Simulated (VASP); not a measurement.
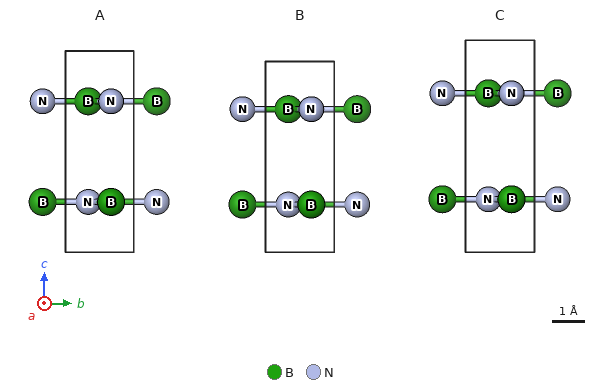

3 geometries from one relaxation of a crystal of BN (set up in P6_3/mmc), in shuffled order. Style: ball-and-stick. Shown: the cell of the calculation, along the a axis.

The run lets cell and atoms move.

Computed with Kohn-Sham DFT of a periodic cell, PBE with D3(BJ), VASP PAW PBE potentials, recommended (VASP 6.6.1). Set-up: plane-wave cutoff 350 eV; k-point mesh 15 × 15 × 6; occupations gaussian; smearing width 0.02 eV; no spin polarisation.

Question: Order the frames from highest to lowest energy.

Answer: C, A, B. They are steps 0, 3, 15, at +37.3 meV per atom, +10.4 meV per atom relative to the last. After 15 geometry steps the energy has fallen by 37.3 meV per atom. All forces vanish by symmetry, so only the cell relaxes. The pressure goes from −8.49 to −0.02 GPa. The atoms keep their places relative to the cell (all moves are under 0.005 Å). The drawn cell changes as follows: a = b 2.498 → 2.489 Å (−0.4 %), c 6.636 → 5.974 Å (−10.0 %); the volume changes by −10.6 %. Near-neighbour distances that change, for instance: B–N 1.442 → 1.437 Å. The space group stays P6_3/mmc (No. 194). The volume changes by over a tenth within one run on a fixed set of plane waves, so the end point should be relaxed again from the new cell.

Time and hardware: the PBE+D3(BJ) cell relaxation behind this (4 atoms in its input) took 69 s (wall time) on 4 MPI ranks of Intel Xeon Platinum 8259CL (Skylake/Cascade Lake). The command was `mpirun -np 4 vasp_std > vasp.out`. The host was shared with other jobs.

A closer look at the VASP input:

A setting needs another look in the VASP run above. ENCUT = 350 eV lies below the default cutoff (ENMAX) of the N potential. An incomplete basis shows most in the stress, where it acts as a false pressure (Pulay stress), and so also in a relaxed cell. The usual choice for stresses is about 1.3 times the largest ENMAX.

So the calculation was run again with this line in the INCAR, all else as before:

```
ENCUT = 520
```

|  | first run | second run |
| --- | --- | --- |
| relaxed volume per atom (Å³) | 8.01 | 8.96 |
| relaxed length of the first cell vector (Å) | 2.489 | 2.507 |
| relaxed length of the third cell vector (Å) | 5.974 | 6.585 |
| gap on the k mesh (eV) | 4.20 | 4.27 |

With the change the relaxed volume per atom grows by 0.95 Å³ (12 %) and the gap rises by 0.07 eV. As far as this setting goes, the second run's values are the better ones. The other settings and the input cell are as before, and weren't tested. The table's cell vectors are those of the input file, which needn't be the axes named or drawn above.

Both runs used VASP 6.6.1, the later one in a build with local bug fixes that don't change this comparison. The second took 91 s on one core of an Intel Xeon 6975P-C, on a shared host.
